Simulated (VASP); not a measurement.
# Run report: GaN, geometry relaxation (part 1 of 2)

GaN (F-43m, 2 atoms in the cell), computed with Kohn-Sham DFT of a periodic cell, PBE, VASP PAW PBE potentials, recommended, no spin polarisation (VASP 6.6.1).

The structure derives from a Materials Project entry.

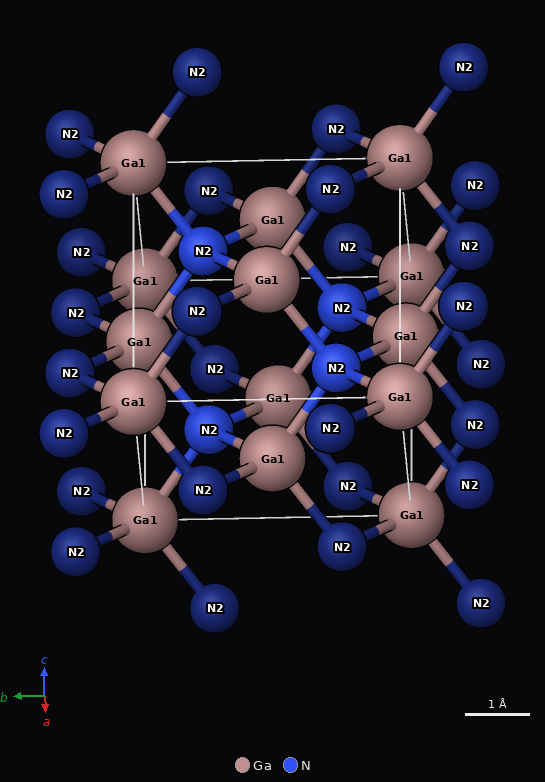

Figure 1. The structure as given in the input (ball-and-stick view of the cell 4 times as large as that of the calculation, set on its symmetry axes, seen at an oblique angle; neighbours outside the cell are drawn fainter; atoms are numbered from 1 in the order of the input). Near neighbours in the crystal (not all of them lie inside the picture): Ga has 4 N at 1.81 Å; N has 4 Ga at 1.81 Å.

Summary

- outcome: converged
- space group (tolerance 0.01 Å): F-43m (216)
- electrons treated: 18
- free energy: −11.3154 eV
- Fermi energy: 9.914 eV
- gap on the k-point mesh: 3.00 eV
- pressure: 0.00 GPa
- final volume: 16.69 Å³
- largest force (length of the vector) at the end: under 0.001 eV/Å
- final cell: a = 2.869 Å, b = 2.869 Å, c = 2.869 Å, α = 60.00°, β = 60.00°, γ = 60.00°
- hardware: 1 thread of Intel Xeon (Granite Rapids), 64 GiB of memory available, shared host
- wall time: 9.6 s
- peak memory: 0.11 GiB

Notes

The volume changed by more than 5 % on the plane waves of the start, so the result carries a basis error; a second relaxation from the end is advised.

INCAR
```
PREC = Accurate ; ENCUT = 200
EDIFF = 1E-7 ; ISMEAR = 0
SIGMA = 0.02 ; LREAL = False
LASPH = True ; NELM = 100
ALGO = Normal ; ISIF = 3
LWAVE = False ; LCHARG = False
GGA = PE ; IBRION = 2
NSW = 80 ; EDIFFG = -0.002
```

KPOINTS
```
regular mesh
0
Gamma
  12 12 12
```

POSCAR
```
GaN                                     
1.0
    0.0000000000      2.0909561350      2.0909561350
    2.0909561350     -0.0000000000      2.0909561350
    2.0909561350      2.0909561350     -0.0000000000
  Ga              N             
     1     1
Direct
     0.0000000000000000    0.0000000000000000    1.0000000000000000
     0.7500000000000000    0.7500000000000000    0.7500000000000000
```

Launch command:
```bash
cat potpaw_PBE.64/Ga_d/POTCAR potpaw_PBE.64/N/POTCAR > POTCAR
mpirun -np 1 vasp_std > vasp.out
```

OSZICAR
```
N       E                     dE             d eps       ncg     rms          rms(c)
DAV:   1     0.444522724023E+02    0.44452E+02   -0.62289E+03  1926   0.138E+03
DAV:   2    -0.103181367792E+02   -0.54770E+02   -0.53144E+02  2157   0.217E+02
DAV:   3    -0.120504125538E+02   -0.17323E+01   -0.17297E+01  2042   0.404E+01
DAV:   4    -0.120600283117E+02   -0.96158E-02   -0.96150E-02  2201   0.305E+00
DAV:   5    -0.120601224008E+02   -0.94089E-04   -0.94079E-04  2022   0.273E-01    0.774E+00
DAV:   6    -0.109952795825E+02    0.10648E+01   -0.18965E+00  2656   0.365E+01    0.459E+00
DAV:   7    -0.109397529735E+02    0.55527E-01   -0.24792E-01  2010   0.642E+00    0.235E+00
DAV:   8    -0.109249789805E+02    0.14774E-01   -0.31392E-02  1997   0.265E+00    0.160E-01
DAV:   9    -0.109245431416E+02    0.43584E-03   -0.26352E-03  2535   0.162E+00    0.489E-02
DAV:  10    -0.109245683742E+02   -0.25233E-04   -0.22744E-04  1987   0.150E-01    0.300E-02
DAV:  11    -0.109245888884E+02   -0.20514E-04   -0.39625E-05  1988   0.106E-01    0.153E-02
DAV:  12    -0.109245844351E+02    0.44533E-05   -0.14947E-05  2119   0.613E-02    0.411E-03
DAV:  13    -0.109245844284E+02    0.67039E-08   -0.77167E-07  2147   0.741E-03
   1 F= -.10924584E+02 E0= -.10924584E+02  d E =-.109246E+02
       N       E                     dE             d eps       ncg     rms          rms(c)
DAV:   1    -0.812474939928E+02   -0.70323E+02   -0.51515E+02  1952   0.587E+02    0.719E+01
DAV:   2    -0.113577967880E+02    0.69890E+02   -0.26999E+02  1912   0.752E+02    0.223E+01
DAV:   3     0.298819889233E+01    0.14346E+02   -0.30169E+01  2260   0.197E+02    0.132E+01
DAV:   4     0.677601987234E+01    0.37878E+01   -0.50348E+00  2488   0.416E+01    0.595E+00
DAV:   5     0.722134184646E+01    0.44532E+00   -0.61577E-01  2550   0.616E+01    0.202E+00
DAV:   6     0.726375605795E+01    0.42414E-01   -0.10283E-01  2267   0.447E+00    0.433E-01
DAV:   7     0.726237058392E+01   -0.13855E-02   -0.60424E-03  2323   0.207E+00    0.208E-01
DAV:   8     0.726354982117E+01    0.11792E-02   -0.30943E-03  2388   0.371E+00    0.209E-02
DAV:   9     0.726352229740E+01   -0.27524E-04   -0.38673E-04  1877   0.287E-01    0.333E-02
DAV:  10     0.726352581516E+01    0.35178E-05   -0.10104E-05  2955   0.127E-01    0.129E-02
DAV:  11     0.726352658100E+01    0.76584E-06   -0.28950E-06  2655   0.117E-01    0.257E-03
DAV:  12     0.726352646098E+01   -0.12002E-06   -0.10321E-06  2566   0.188E-02    0.272E-03
DAV:  13     0.726352645120E+01   -0.97798E-08   -0.24395E-08  1001   0.310E-03
   2 F= 0.72635265E+01 E0= 0.72635265E+01  d E =0.181881E+02
       N       E                     dE             d eps       ncg     rms          rms(c)
DAV:   1    -0.565122148908E+02   -0.63776E+02   -0.10231E+03  2172   0.124E+03    0.360E+01
DAV:   2    -0.254563233389E+02    0.31056E+02   -0.48775E+01  2097   0.110E+02    0.197E+01
DAV:   3    -0.119873390682E+02    0.13469E+02   -0.18097E+01  2192   0.110E+02    0.187E+00
DAV:   4    -0.115603573644E+02    0.42698E+00   -0.14399E+00  1941   0.226E+01    0.122E+00
DAV:   5    -0.113105804609E+02    0.24978E+00   -0.17429E-01  2209   0.606E+00    0.321E-01
DAV:   6    -0.113006298280E+02    0.99506E-02   -0.21092E-02  2172   0.438E+00    0.877E-02
DAV:   7    -0.113006914047E+02   -0.61577E-04   -0.21792E-03  2179   0.101E+00    0.383E-02
DAV:   8    -0.113007376611E+02   -0.46256E-04   -0.30614E-04  2104   0.432E-01    0.303E-02
DAV:   9    -0.113007215247E+02    0.16136E-04   -0.50432E-05  2197   0.216E-01    0.673E-03
DAV:  10    -0.113007223656E+02   -0.84083E-06   -0.30056E-06  2159   0.185E-02    0.267E-03
DAV:  11    -0.113007221733E+02    0.19228E-06   -0.15066E-07  1570   0.115E-02    0.588E-04
DAV:  12    -0.113007221799E+02   -0.66061E-08   -0.40280E-08  1006   0.445E-03
   3 F= -.11300722E+02 E0= -.11300722E+02  d E =-.376138E+00
       N       E                     dE             d eps       ncg     rms          rms(c)
DAV:   1    -0.113393050393E+02   -0.38583E-01   -0.29769E-01  2097   0.159E+01    0.935E-01
DAV:   2    -0.113207816936E+02    0.18523E-01   -0.23091E-02  2262   0.588E+00    0.451E-01
DAV:   3    -0.113150906997E+02    0.56910E-02   -0.45884E-03  2167   0.271E+00    0.864E-02
DAV:   4    -0.113147525179E+02    0.33818E-03   -0.68117E-04  1877   0.317E-01    0.403E-02
DAV:   5    -0.113146312443E+02    0.12127E-03   -0.69183E-05  2247   0.126E-01    0.276E-03
DAV:   6    -0.113146311451E+02    0.99282E-07   -0.22180E-06  2000   0.218E-02    0.164E-03
DAV:   7    -0.113146312813E+02   -0.13625E-06   -0.16377E-07  1488   0.731E-03    0.566E-04
DAV:   8    -0.113146312821E+02   -0.81764E-09   -0.32002E-08   946   0.502E-03
   4 F= -.11314631E+02 E0= -.11314631E+02  d E =-.390047E+00
       N       E                     dE             d eps       ncg     rms          rms(c)
DAV:   1    -0.113175895873E+02   -0.29583E-02   -0.26429E-02  2097   0.481E+00    0.278E-01
DAV:   2    -0.113159523932E+02    0.16372E-02   -0.20215E-03  2262   0.174E+00    0.134E-01
DAV:   3    -0.113154498014E+02    0.50259E-03   -0.41782E-04  2152   0.826E-01    0.251E-02
DAV:   4    -0.113154213951E+02    0.28406E-04   -0.60587E-05  1882   0.976E-02    0.119E-02
DAV:   5    -0.113154116552E+02    0.97399E-05   -0.60089E-06  2257   0.373E-02    0.881E-04
DAV:   6    -0.113154116991E+02   -0.43901E-07   -0.21096E-07  1797   0.751E-03
   5 F= -.11315412E+02 E0= -.11315412E+02  d E =-.390827E+00
```

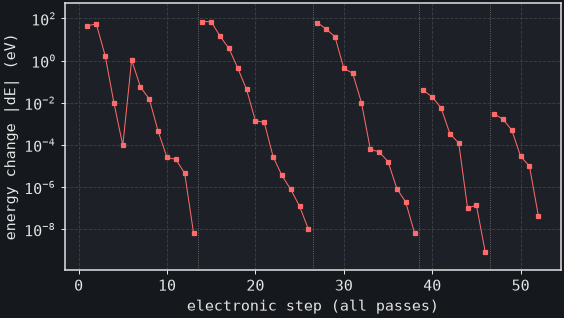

Figure 2. Convergence of the self-consistent field: energy change |dE| against the electronic step. Each stretch between dotted lines is the SCF of one geometry step of a relaxation. The 5 ionic steps take 6 to 13 electronic steps each. The density is held fixed in the first few steps, and dE rises again when its update begins.

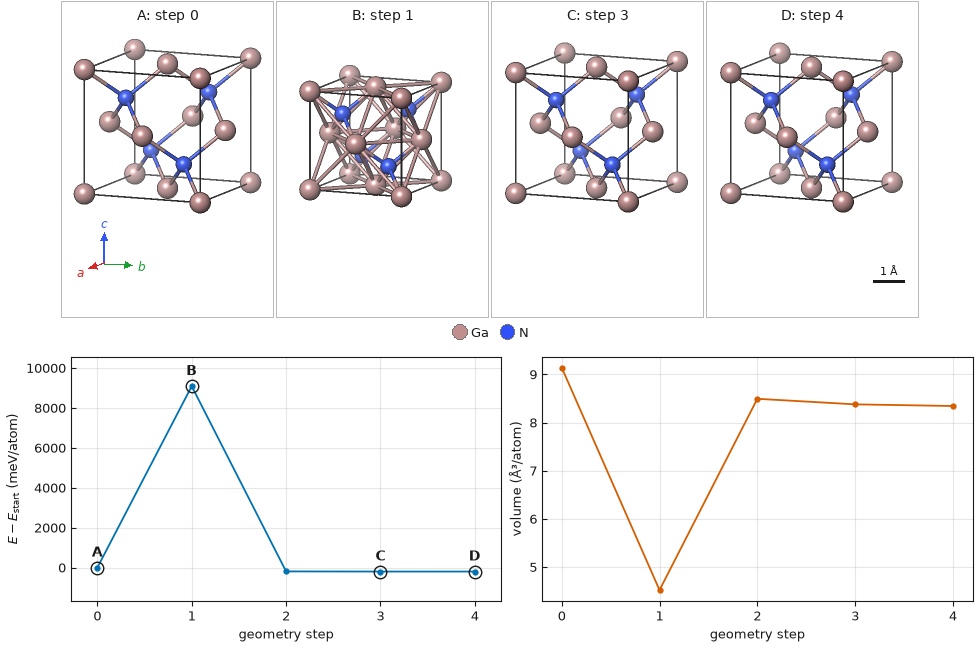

Figure 3. Frames of the relaxation (ball-and-stick view of the cell 4 times as large as that of the calculation, set on its symmetry axes, seen slightly off an axis) above the curves, on which the letters mark them (steps are counted from 0).

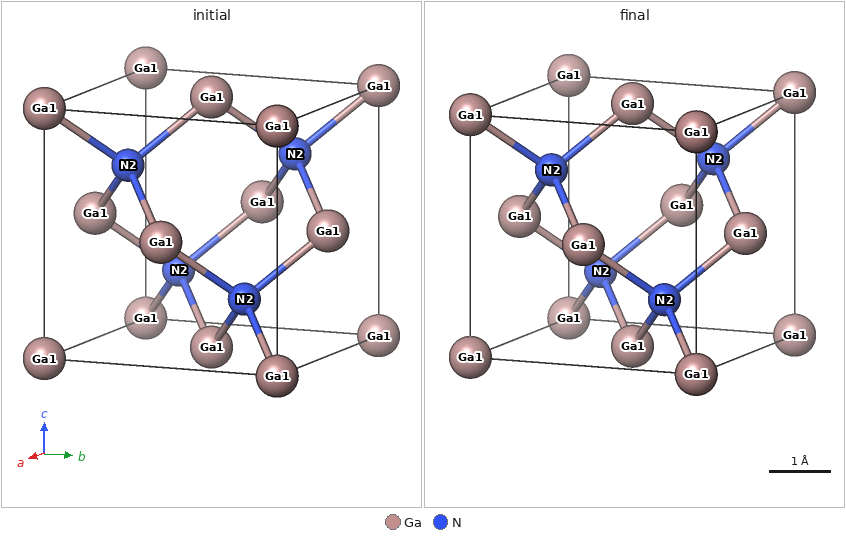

Figure 4. Before (left) and after (right) the relaxation, at one scale (ball-and-stick view of the cell 4 times as large as that of the calculation, set on its symmetry axes, seen slightly off an axis). The atoms keep their places relative to the cell (all moves are under 0.005 Å). The drawn cell changes as follows: a = b = c 4.182 → 4.057 Å (−3.0 %); the volume changes by −8.7 %. Among the contacts that change: Ga1–N2 1.811 → 1.757 Å. The space group stays F-43m (No. 216). After 4 geometry steps the energy has fallen by 195 meV per atom. All forces vanish by symmetry, so only the cell relaxes. (Atoms are counted from 1 in the order of the input.)

Parts of OUTCAR
```
PREC = Accurate
   ENCUT = 200
   EDIFF = 1E-7
   ISMEAR = 0
   LREAL = False
   LASPH = True
   NELM = 100
   ISIF = 3
   GGA = PE
   IBRION = 2
   NSW = 80
   EDIFFG = -0.002

 ion  position               nearest neighbor table
   1  0.000  0.000  0.000-   2 1.81   2 1.81   2 1.81   2 1.81
   2  0.750  0.750  0.750-   1 1.81   1 1.81   1 1.81   1 1.81

  LATTYP: Found a face centered cubic cell.
 ALAT       =     4.1819122700

  Lattice vectors:

 A1 = (   0.0000000000,   2.0909561350,   2.0909561350)
 A2 = (   2.0909561350,   0.0000000000,   2.0909561350)
 A3 = (   2.0909561350,   2.0909561350,   0.0000000000)

Analysis of symmetry for initial positions (statically):
=====================================================================
 Subroutine PRICEL returns:
 Original cell was already a primitive cell.

 Routine SETGRP: Setting up the symmetry group for a
 face centered cubic supercell.

 Subroutine GETGRP returns: Found 24 space group operations
 (whereof 24 operations were pure point group operations)
 out of a pool of 48 trial point group operations.

The static configuration has the point symmetry T_d .

Analysis of symmetry for dynamics (positions and initial velocities):
=====================================================================
 Subroutine PRICEL returns:
 Original cell was already a primitive cell.

 Routine SETGRP: Setting up the symmetry group for a
 face centered cubic supercell.

 Subroutine GETGRP returns: Found 24 space group operations
 (whereof 24 operations were pure point group operations)
 out of a pool of 48 trial point group operations.

The dynamic configuration has the point symmetry T_d .

 Subroutine INISYM returns: Found 24 space group operations
 (whereof 24 operations are pure point group operations),
 and found     1 'primitive' translations

----------------------------------------------------------------------------------------

                                     Primitive cell

  volume of cell :      18.2837

  direct lattice vectors                    reciprocal lattice vectors
     0.000000000  2.090956135  2.090956135    -0.239125055  0.239125055  0.239125055
     2.090956135  0.000000000  2.090956135     0.239125055 -0.239125055  0.239125055
     2.090956135  2.090956135  0.000000000     0.239125055  0.239125055 -0.239125055

  length of vectors
     2.957058524  2.957058524  2.957058524     0.414176744  0.414176744  0.414176744

  position of ions in fractional coordinates (direct lattice)
     0.000000000  0.000000000  0.000000000
     0.750000000  0.750000000  0.750000000

  ion indices of the primitive-cell ions
   primitive index   ion index
                 1           1
                 2           2

----------------------------------------------------------------------------------------

 KPOINTS: regular mesh

Automatic generation of k-mesh.
 Grid dimensions read from file:
 generate k-points for:   12   12   12

 Generating k-lattice:

  Cartesian coordinates                     Fractional coordinates (reciprocal lattice)
    -0.019927088  0.019927088  0.019927088     0.083333333  0.000000000  0.000000000
     0.019927088 -0.019927088  0.019927088     0.000000000  0.083333333  0.000000000
     0.019927088  0.019927088 -0.019927088     0.000000000  0.000000000  0.083333333

  Length of vectors
     0.034514729  0.034514729  0.034514729

  Shift w.r.t. Gamma in fractional coordinates (k-lattice)
     0.000000000  0.000000000  0.000000000

 Subroutine IBZKPT returns following result:
 ===========================================

 Found     72 irreducible k-points:

 Following reciprocal coordinates:
            Coordinates               Weight
  0.000000  0.000000  0.000000      1.000000
  0.083333  0.000000  0.000000      8.000000
  0.166667  0.000000  0.000000      8.000000
  0.250000  0.000000  0.000000      8.000000
  0.333333  0.000000  0.000000      8.000000
  0.416667  0.000000  0.000000      8.000000
  0.500000  0.000000  0.000000      4.000000
  0.083333  0.083333  0.000000      6.000000
  0.166667  0.083333  0.000000     24.000000
  0.250000  0.083333  0.000000     24.000000
  0.333333  0.083333  0.000000     24.000000
  0.416667  0.083333  0.000000     24.000000
  0.500000  0.083333  0.000000     24.000000
 -0.416667  0.083333  0.000000     24.000000
 -0.333333  0.083333  0.000000     24.000000
 -0.250000  0.083333  0.000000     24.000000
 -0.166667  0.083333  0.000000     24.000000
 -0.083333  0.083333  0.000000     12.000000
  0.166667  0.166667  0.000000      6.000000
  0.250000  0.166667  0.000000     24.000000
  0.333333  0.166667  0.000000     24.000000
  0.416667  0.166667  0.000000     24.000000
  0.500000  0.166667  0.000000     24.000000
 -0.416667  0.166667  0.000000     24.000000
 [... further k-points ...]
   k-points           NKPTS =     72   k-points in BZ     NKDIM =     72   number of bands    NBANDS=     13
   number of dos      NEDOS =    301   number of ions     NIONS =      2
   total plane-waves  NPLWV =   2744
   dimension x,y,z NGX =    14 NGY =   14 NGZ =   14
   dimension x,y,z NGXF=    28 NGYF=   28 NGZF=   28
   ions per type =               1   1
   NGX,Y,Z   is equivalent  to a cutoff of   7.87,  7.87,  7.87 a.u.
   NGXF,Y,Z  is equivalent  to a cutoff of  15.74, 15.74, 15.74 a.u.
 SYSTEM =  unknown system
   PREC   = accura    normal or accurate (medium, high low for compatibility)
   ISTART =      0    job   : 0-new  1-cont  2-samecut
   ICHARG =      2    charge: 1-file 2-atom 10-const
   ISPIN  =      1    spin polarized calculation?
   LNONCOLLINEAR =      F non collinear calculations
   LSORBIT =      F    spin-orbit coupling
   LASPH  =      T    aspherical Exc in radial PAW
   ENCUT  =  200.0 eV  14.70 Ry    3.83 a.u.   3.41  3.41  3.41*2*pi/ulx,y,z
   NELM   =    100;   NELMIN=  2; NELMDL= -5     # of ELM steps
   EDIFF  = 0.1E-06   stopping-criterion for ELM
   LREAL  =      F    real-space projection
   EDIFFG = -.2E-02   stopping-criterion for IOM
   NSW    =     80    number of steps for IOM
   IBRION =      2    ionic relax: 0-MD 1-quasi-New 2-CG
   NFREE  =      1    steps in history (QN), initial steepest desc. (CG)
   ISIF   =      3    stress and relaxation
   ISYM   =      2    0-nonsym 1-usesym 2-fastsym
   POTIM  = 0.5000    time-step for ionic-motion
   TEBEG  =    0.0;   TEEND  =   0.0 temperature during run
   PSTRESS=    0.0 pullay stress
   NELECT =      18.0000    total number of electrons
   NUPDOWN=      -1.0000    fix difference up-down
   EMIN   =  10.00;   EMAX   =-10.00  energy-range for DOS
   EFERMI =   0.00;   METHOD = LEGACY
   ISMEAR =     0;   SIGMA  =   0.02  broadening in eV -4-tet -1-fermi 0-gaus
   EFERMI_NEDOS =   21; number of points for ismear=-14 and -15
   IALGO  =     38    algorithm
   IMIX   =      4    mixing-type and parameters
     AMIX     =   0.40;   BMIX     =  1.00
     AMIX_MAG =   1.60;   BMIX_MAG =  1.00
  volume/ion in A,a.u.               =       9.14        61.69
  Fermi-wavevector in a.u.,A,eV,Ry     =   1.628586  3.077582 36.086636  2.652293
  Thomas-Fermi vector in A             =   2.721193
   LORBIT       =      0    0 simple, 1 ext, 2 COOP (PROOUT), +10 PAW based schemes
   GGA     = PE    functional components
   LHFCALC =     F    Hartree Fock is set to
   AEXX    =    0.0000 exact exchange contribution
   IVDW    =     0    specifies the selected vdW correction
   LEPSILON=     F    determine dielectric tensor
   LRPA    =     F    only Hartree local field effects (RPA)
 conjugate gradient relaxation of ions
 non-spin polarized calculation
 Gauss-broadening in eV      SIGMA  =   0.02
  energy-cutoff  :      200.00
  volume of cell :       18.28
 maximum number of plane-waves:       127
 NGX is ok and might be reduce to    14
   NGX =  7   NGY =  7   NGZ =  7

--------------------------------------- Ionic step        1  -------------------------------------------

 number of electron      17.9999934 magnetization

 Free energy of the ion-electron system (eV)
  ---------------------------------------------------
  ext. energy  EPLUGINS =         0.00000000
  ---------------------------------------------------
  free energy    TOTEN  =       -10.92458443 eV

  energy without entropy =      -10.92458443  energy(sigma->0) =      -10.92458443

------------------------ aborting loop because EDIFF is reached ----------------------------------------
```

(Continued in part 2 of 2.)

A second look at the settings:

There is a fault in the input of the VASP run above. ENCUT = 200 eV lies below the default cutoff (ENMAX) of the N potential. An incomplete basis shows most in the stress, where it acts as a false pressure (Pulay stress), and so also in a relaxed cell. The usual choice for stresses is about 1.3 times the largest ENMAX.

The run was repeated with this line in the INCAR, all else as before:

```
ENCUT = 520
```

|  | first run | second run |
| --- | --- | --- |
| relaxed volume per atom (Å³) | 8.35 | 11.69 |
| relaxed length of the first cell vector (Å) | 2.869 | 3.210 |
| gap on the k mesh (eV) | 3.00 | 1.59 |

With the change the relaxed volume per atom grows by 3.34 Å³ (40 %) and the gap falls by 1.41 eV. As far as this setting goes, the second run's values are the better ones. But the second run ends far from its input cell, whose plane waves it kept, so it should be relaxed again from there. The other settings and the input cell are as before, and weren't tested.

Both runs used VASP 6.6.1, the later one in a build with local bug fixes that don't change this comparison. The second took 73 s on one core of an Intel Xeon 6975P-C, on a shared host.
